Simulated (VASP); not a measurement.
# Geometry relaxation of C (part 1 of 3)

The run: geometry relaxation of C (P6₃/mmc, 4 atoms in the cell). Method and program: Kohn-Sham DFT of a periodic cell, PBE with D3(BJ), VASP PAW PBE potentials, recommended, no spin polarisation (VASP 6.6.1).

The structure derives from an entry of the Crystallography Open Database.

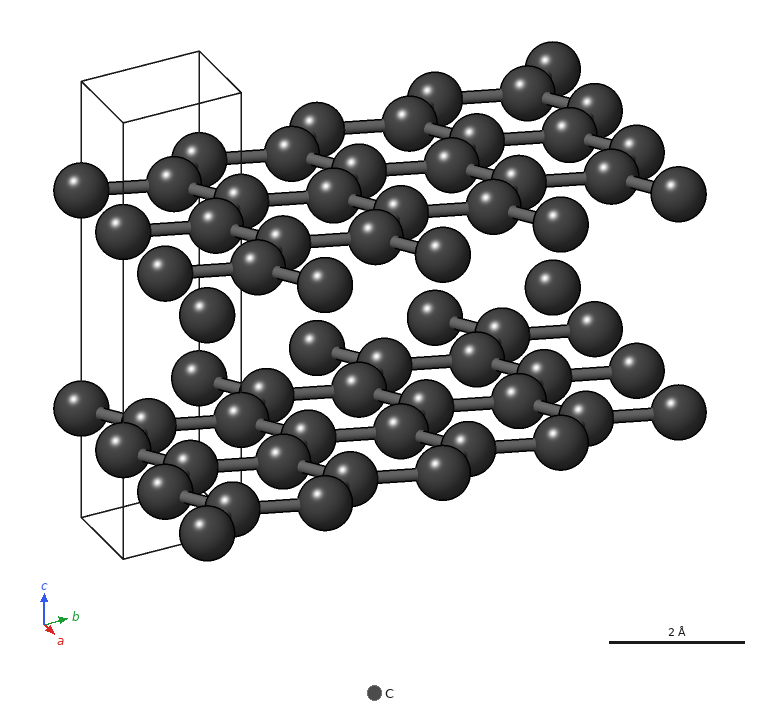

*The starting structure (ball-and-stick view of the cell of the calculation, repeated 3 × 4 × 1, seen slightly off an axis).*

Near neighbours in the crystal (not all of them lie inside the picture): C has 3 C at 1.42 Å.

Results in brief:

- outcome: converged
- space group (tolerance 0.01 Å): P6₃/mmc (194)
- electrons treated: 16
- free energy: −37.6129 eV
- dispersion energy: −0.6821 eV
- Fermi energy: 5.397 eV
- gap on the k-point mesh: none (metallic)
- pressure: 0.03 GPa
- final volume: 32.57 Å³
- largest force (length of the vector) at the end: under 0.001 eV/Å
- final cell: a = 2.457 Å, b = 2.457 Å, c = 6.229 Å, α = 90.00°, β = 90.00°, γ = 120.00°
- hardware: 1 thread of Intel Xeon (Granite Rapids), 96 GiB of memory available, shared host
- wall time: 40 s
- peak memory: 0.15 GiB

The volume changed by more than 5 % on the plane waves of the start, so the result carries a basis error; a second relaxation from the end is advised.

INCAR:
```
SYSTEM = C
PREC = Accurate
ENCUT = 350
EDIFF = 1E-7
ISMEAR = 0
SIGMA = 0.02
LREAL = .False.
LASPH = .True.
NELM = 100
ALGO = Normal
ISIF = 3
LWAVE = .False.
LCHARG = .False.
GGA = PE
IVDW = 12
IBRION = 2
NSW = 80
EDIFFG = -0.002
```

KPOINTS:
```
regular mesh
0
Gamma
  15 15 6
  0 0 0
```

POSCAR:
```
C
1.0
    2.4560000000      0.0000000000      0.0000000000
   -1.2280000000      2.1269583900      0.0000000000
    0.0000000000      0.0000000000      6.6960000000
C
4
Direct
    0.0000000000      0.0000000000      0.7500000000
    0.0000000000      0.0000000000      0.2500000000
    0.3333333300      0.6666666700      0.7500000000
    0.6666666700      0.3333333300      0.2500000000
```

Launch command:
```bash
cat potpaw_PBE.64/C/POTCAR > POTCAR
mpirun -np 1 vasp_std > vasp.out
```

OSZICAR:
```
N       E                     dE             d eps       ncg     rms          rms(c)
DAV:   1     0.314983906377E+02    0.31498E+02   -0.67655E+03  2640   0.901E+02
DAV:   2    -0.364034596255E+02   -0.67902E+02   -0.62286E+02  3620   0.202E+02
DAV:   3    -0.392527154141E+02   -0.28493E+01   -0.28260E+01  3276   0.408E+01
DAV:   4    -0.392861889640E+02   -0.33474E-01   -0.33398E-01  3232   0.490E+00
DAV:   5    -0.392869083821E+02   -0.71942E-03   -0.71899E-03  3232   0.683E-01    0.893E+00
DAV:   6    -0.374982789505E+02    0.17886E+01   -0.17171E+00  3044   0.904E+00    0.525E+00
DAV:   7    -0.369173736200E+02    0.58091E+00   -0.19580E+00  3036   0.975E+00    0.143E+00
DAV:   8    -0.369243999633E+02   -0.70263E-02   -0.58255E-02  2976   0.164E+00    0.108E-01
DAV:   9    -0.369242594505E+02    0.14051E-03   -0.11947E-03  3280   0.279E-01    0.530E-02
DAV:  10    -0.369244244545E+02   -0.16500E-03   -0.21620E-04  3188   0.126E-01    0.278E-02
DAV:  11    -0.369244229198E+02    0.15347E-05   -0.39594E-06  3300   0.168E-02    0.318E-03
DAV:  12    -0.369244229119E+02    0.78526E-08   -0.35464E-07  3184   0.521E-03
   1 F= -.37551747E+02 E0= -.37551663E+02  d E =-.375517E+02
       N       E                     dE             d eps       ncg     rms          rms(c)
DAV:   1    -0.369971003490E+02   -0.72677E-01   -0.21536E+00  2632   0.120E+01    0.994E-01
DAV:   2    -0.369555300392E+02    0.41570E-01   -0.54145E-02  2716   0.176E+00    0.530E-01
DAV:   3    -0.369386988176E+02    0.16831E-01   -0.52351E-02  2988   0.157E+00    0.128E-01
DAV:   4    -0.369387303911E+02   -0.31574E-04   -0.98191E-04  3056   0.240E-01    0.101E-01
DAV:   5    -0.369386817015E+02    0.48690E-04   -0.20213E-04  3104   0.127E-01    0.131E-02
DAV:   6    -0.369386852908E+02   -0.35893E-05   -0.29222E-06  3216   0.159E-02    0.119E-02
DAV:   7    -0.369386901446E+02   -0.48537E-05   -0.41738E-06  3028   0.161E-02    0.321E-03
DAV:   8    -0.369386896442E+02    0.50036E-06   -0.39485E-08  2268   0.208E-03    0.229E-03
DAV:   9    -0.369386890396E+02    0.60466E-06   -0.17089E-08  1968   0.114E-03    0.594E-04
DAV:  10    -0.369386889406E+02    0.98971E-07   -0.49810E-09  1784   0.591E-04
   2 F= -.37581544E+02 E0= -.37581471E+02  d E =-.297973E-01
       N       E                     dE             d eps       ncg     rms          rms(c)
DAV:   1    -0.370941131394E+02   -0.15542E+00   -0.58377E+00  2616   0.199E+01    0.165E+00
DAV:   2    -0.369834873494E+02    0.11063E+00   -0.14571E-01  2736   0.291E+00    0.874E-01
DAV:   3    -0.369392560450E+02    0.44231E-01   -0.13708E-01  3016   0.256E+00    0.208E-01
DAV:   4    -0.369393181229E+02   -0.62078E-04   -0.25398E-03  3004   0.388E-01    0.159E-01
DAV:   5    -0.369391830922E+02    0.13503E-03   -0.47969E-04  3128   0.198E-01    0.202E-02
DAV:   6    -0.369391864749E+02   -0.33827E-05   -0.69558E-06  3160   0.231E-02    0.137E-02
DAV:   7    -0.369391944826E+02   -0.80077E-05   -0.79721E-06  3004   0.233E-02    0.467E-03
DAV:   8    -0.369391938169E+02    0.66573E-06   -0.57522E-08  2316   0.243E-03    0.295E-03
DAV:   9    -0.369391929651E+02    0.85176E-06   -0.40133E-08  1952   0.164E-03    0.675E-04
DAV:  10    -0.369391928389E+02    0.12624E-06   -0.49716E-09  1700   0.680E-04    0.268E-04
DAV:  11    -0.369391927123E+02    0.12661E-06   -0.31223E-09  1600   0.430E-04    0.104E-04
DAV:  12    -0.369391927257E+02   -0.13368E-07   -0.34355E-10  1532   0.178E-04
   3 F= -.37607826E+02 E0= -.37607773E+02  d E =-.560799E-01
       N       E                     dE             d eps       ncg     rms          rms(c)
DAV:   1    -0.369605500738E+02   -0.21357E-01   -0.11301E+00  2624   0.874E+00    0.720E-01
DAV:   2    -0.369390814153E+02    0.21469E-01   -0.27605E-02  2740   0.128E+00    0.384E-01
DAV:   3    -0.369304764813E+02    0.86049E-02   -0.26924E-02  3016   0.114E+00    0.933E-02
DAV:   4    -0.369304867826E+02   -0.10301E-04   -0.45112E-04  2996   0.167E-01    0.748E-02
DAV:   5    -0.369304532467E+02    0.33536E-04   -0.10438E-04  3056   0.902E-02    0.815E-03
DAV:   6    -0.369304548781E+02   -0.16314E-05   -0.13767E-06  3224   0.111E-02    0.767E-03
DAV:   7    -0.369304579708E+02   -0.30927E-05   -0.91753E-07  2996   0.838E-03    0.147E-03
DAV:   8    -0.369304580783E+02   -0.10752E-06   -0.25157E-07  2928   0.375E-03    0.118E-03
DAV:   9    -0.369304579563E+02    0.12199E-06   -0.14125E-08  1696   0.932E-04    0.619E-04
DAV:  10    -0.369304577551E+02    0.20117E-06   -0.51565E-09  1572   0.571E-04    0.342E-05
DAV:  11    -0.369304577341E+02    0.21085E-07   -0.33776E-10  1512   0.189E-04
   4 F= -.37610430E+02 E0= -.37610386E+02  d E =-.586839E-01
       N       E                     dE             d eps       ncg     rms          rms(c)
DAV:   1    -0.369384876753E+02   -0.80299E-02   -0.32589E+00  2600   0.160E+01    0.108E+00
DAV:   2    -0.368978956512E+02    0.40592E-01   -0.63365E-02  3256   0.192E+00    0.673E-01
DAV:   3    -0.368777359923E+02    0.20160E-01   -0.55759E-02  3044   0.166E+00    0.142E-01
DAV:   4    -0.368776273566E+02    0.10864E-03   -0.19221E-03  3072   0.328E-01    0.583E-02
DAV:   5    -0.368775713264E+02    0.56030E-04   -0.12795E-04  3148   0.100E-01    0.131E-02
DAV:   6    -0.368775730767E+02   -0.17503E-05   -0.62594E-06  3200   0.190E-02    0.658E-03
DAV:   7    -0.368775737114E+02   -0.63467E-06   -0.42175E-06  3032   0.157E-02    0.152E-03
DAV:   8    -0.368775737164E+02   -0.50275E-08   -0.93966E-08  2224   0.259E-03
   5 F= -.37568035E+02 E0= -.37568001E+02  d E =0.423955E-01
       N       E                     dE             d eps       ncg     rms          rms(c)
DAV:   1    -0.369730154426E+02   -0.95442E-01   -0.21810E+00  2592   0.130E+01    0.879E-01
DAV:   2    -0.369445514432E+02    0.28464E-01   -0.41231E-02  3260   0.156E+00    0.550E-01
DAV:   3    -0.369305183441E+02    0.14033E-01   -0.40329E-02  3060   0.141E+00    0.122E-01
DAV:   4    -0.369303993689E+02    0.11898E-03   -0.14448E-03  3040   0.280E-01    0.559E-02
DAV:   5    -0.369303824751E+02    0.16894E-04   -0.79674E-05  3152   0.841E-02    0.106E-02
DAV:   6    -0.369303837812E+02   -0.13061E-05   -0.48643E-06  3140   0.171E-02    0.586E-03
DAV:   7    -0.369303846323E+02   -0.85112E-06   -0.28083E-06  3004   0.130E-02    0.102E-03
DAV:   8    -0.369303846540E+02   -0.21703E-07   -0.50625E-08  2184   0.208E-03
   6 F= -.37612908E+02 E0= -.37612865E+02  d E =-.247739E-02
       N       E                     dE             d eps       ncg     rms          rms(c)
DAV:   1    -0.369304340955E+02   -0.49463E-04   -0.47416E-05  2708   0.612E-02    0.418E-03
DAV:   2    -0.369304333911E+02    0.70431E-06   -0.94588E-07  3272   0.743E-03    0.260E-03
DAV:   3    -0.369304333237E+02    0.67434E-07   -0.87598E-07  3136   0.658E-03
   7 F= -.37612908E+02 E0= -.37612866E+02  d E =-.247790E-02
       N       E                     dE             d eps       ncg     rms          rms(c)
DAV:   1    -0.369308196292E+02   -0.38624E-03   -0.10707E-03  2648   0.267E-01    0.220E-02
DAV:   2    -0.369307996887E+02    0.19941E-04   -0.25679E-05  2792   0.391E-02    0.118E-02
DAV:   3    -0.369307911451E+02    0.85436E-05   -0.25862E-05  3040   0.351E-02    0.290E-03
DAV:   4    -0.369307910480E+02    0.97101E-07   -0.41793E-07  2828   0.510E-03
   8 F= -.37612914E+02 E0= -.37612871E+02  d E =-.580462E-05
```

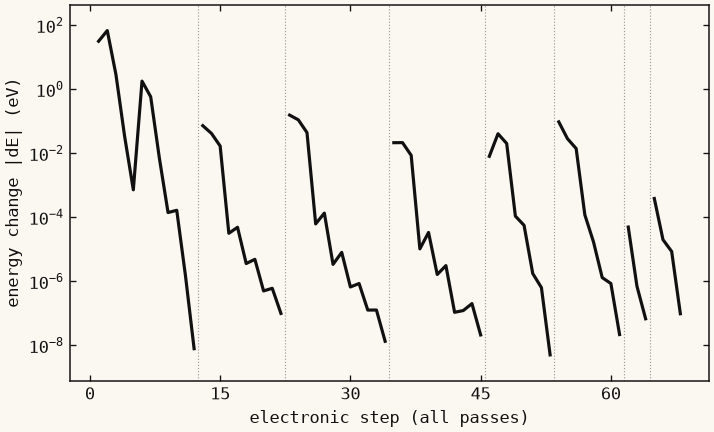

*Convergence of the self-consistent field: energy change |dE| against the electronic step. Each stretch between dotted lines is the SCF of one geometry step of a relaxation.*

The 8 ionic steps take 3 to 12 electronic steps each. The density is held fixed in the first few steps, and dE rises again when its update begins.

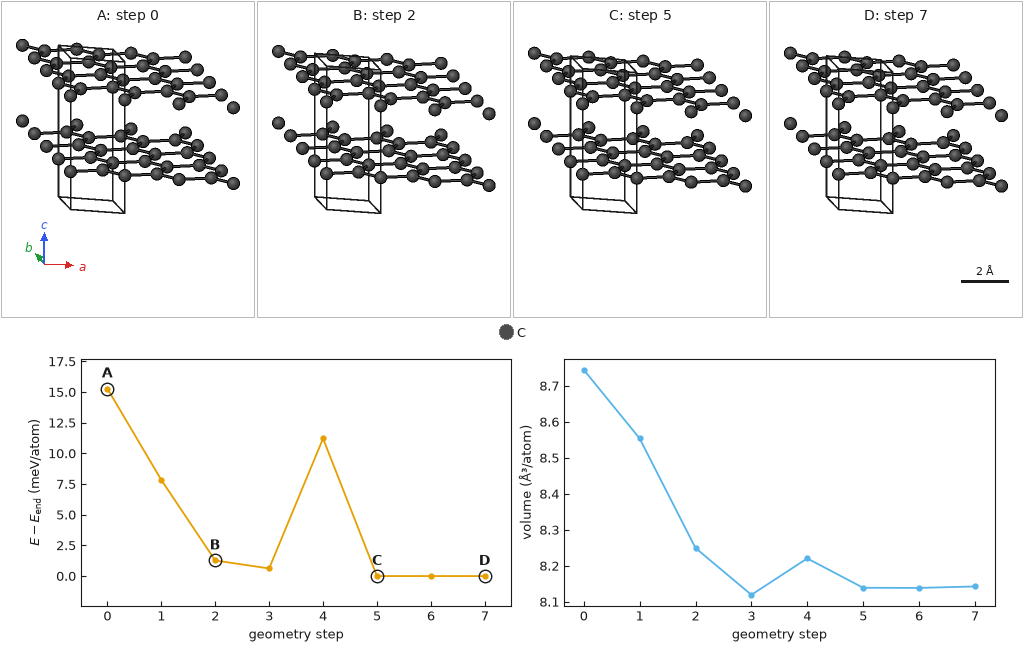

*Frames of the relaxation (ball-and-stick view of the cell of the calculation, repeated 3 × 4 × 1, seen slightly off an axis) above the curves, on which the letters mark them (steps are counted from 0).*

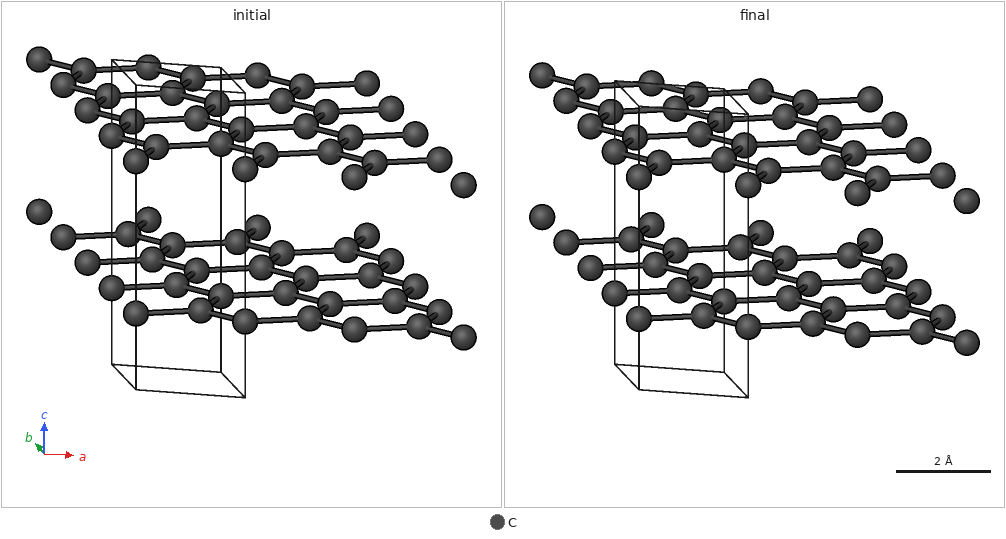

*Before (left) and after (right) the relaxation, at one scale (ball-and-stick view of the cell of the calculation, repeated 3 × 4 × 1, seen slightly off an axis).*

The atoms keep their places relative to the cell (all moves are under 0.005 Å). Cell: a = b 2.456 → 2.457 Å (0.0 %), c 6.696 → 6.229 Å (−7.0 %). Volume −6.9 %. The space group stays P6_3/mmc (No. 194). The energy falls by 15.3 meV per atom in 7 geometry steps. All forces vanish by symmetry, so only the cell relaxes. (Atoms are counted from 1 in the order of the input.)

Parts of OUTCAR:
```
SYSTEM = C
   PREC = Accurate
   ENCUT = 350
   EDIFF = 1E-7
   ISMEAR = 0
   LREAL = .False.
   LASPH = .True.
   NELM = 100
   ISIF = 3
   GGA = PE
   IVDW = 12
   IBRION = 2
   NSW = 80
   EDIFFG = -0.002
 IVDW          = 12
 VDW_S6        =  1.00000000  s6, scaling of the dipole-dipole dispersion
 VDW_S8        =  0.78750002  s8, scaling of the dipole-quadrupole dispersion
 VDW_A1        =  0.42890000  a1, scaling of the critical radii
 VDW_A2        =  4.44070005  a2, offset of the critical radii
 VDW_RADIUS    = 50.20216178  two-body interaction cutoff (in Angstroms)
 VDW_CNRADIUS  = 21.16708996  CN, coordination number cutoff (in Angstroms)

 ion  position               nearest neighbor table
   1  0.000  0.000  0.750-   3 1.42   3 1.42   3 1.42
   2  0.000  0.000  0.250-   4 1.42   4 1.42   4 1.42
   3  0.333  0.667  0.750-   1 1.42   1 1.42   1 1.42
   4  0.667  0.333  0.250-   2 1.42   2 1.42   2 1.42

  LATTYP: Found a hexagonal cell.
 ALAT       =     2.4560000000
 C/A-ratio  =     2.7263843648

  Lattice vectors:

 A1 = (   2.4560000000,   0.0000000000,   0.0000000000)
 A2 = (  -1.2280000000,   2.1269583900,   0.0000000000)
 A3 = (   0.0000000000,   0.0000000000,   6.6960000000)

Analysis of symmetry for initial positions (statically):
=====================================================================
 Subroutine PRICEL returns:
 Original cell was already a primitive cell.

 Routine SETGRP: Setting up the symmetry group for a
 hexagonal supercell.

 Subroutine GETGRP returns: Found 24 space group operations
 (whereof 12 operations were pure point group operations)
 out of a pool of 24 trial point group operations.

The static configuration has the point symmetry D_3d.
 The point group associated with its full space group is D_6h.

Analysis of symmetry for dynamics (positions and initial velocities):
=====================================================================
 Subroutine PRICEL returns:
 Original cell was already a primitive cell.

 Routine SETGRP: Setting up the symmetry group for a
 hexagonal supercell.

 Subroutine GETGRP returns: Found 24 space group operations
 (whereof 12 operations were pure point group operations)
 out of a pool of 24 trial point group operations.

The dynamic configuration has the point symmetry D_3d.
 The point group associated with its full space group is D_6h.

 Subroutine INISYM returns: Found 24 space group operations
 (whereof 12 operations are pure point group operations),
 and found     1 'primitive' translations

----------------------------------------------------------------------------------------

                                     Primitive cell

  volume of cell :      34.9786

  direct lattice vectors                    reciprocal lattice vectors
     2.456000000  0.000000000  0.000000000     0.407166124  0.235077471  0.000000000
    -1.228000000  2.126958390  0.000000000     0.000000000  0.470154943  0.000000000
     0.000000000  0.000000000  6.696000000     0.000000000  0.000000000  0.149342891

  length of vectors
     2.456000000  2.455999999  6.696000000     0.470154942  0.470154943  0.149342891
```

(Continued in part 2 of 3.)

Follow-up:

There is a fault in the input of the VASP run above. ENCUT = 350 eV lies below the default cutoff (ENMAX) of the C potential. An incomplete basis shows most in the stress, where it acts as a false pressure (Pulay stress), and so also in a relaxed cell. The usual choice for stresses is about 1.3 times the largest ENMAX.

The run was repeated with this line in the INCAR, all else as before:

```
ENCUT = 520
```

|  | first run | second run |
| --- | --- | --- |
| relaxed volume per atom (Å³) | 8.14 | 8.85 |
| relaxed length of the first cell vector (Å) | 2.457 | 2.466 |
| relaxed length of the third cell vector (Å) | 6.229 | 6.722 |

With the change the relaxed volume per atom grows by 0.71 Å³ (8.7 %). As far as this setting goes, the second run's values are the better ones. The other settings and the input cell are as before, and weren't tested.

Both runs used VASP 6.6.1, the later one in a build with local bug fixes that don't change this comparison. The second took 76 s on one core of an Intel Xeon 6975P-C, on a shared host.
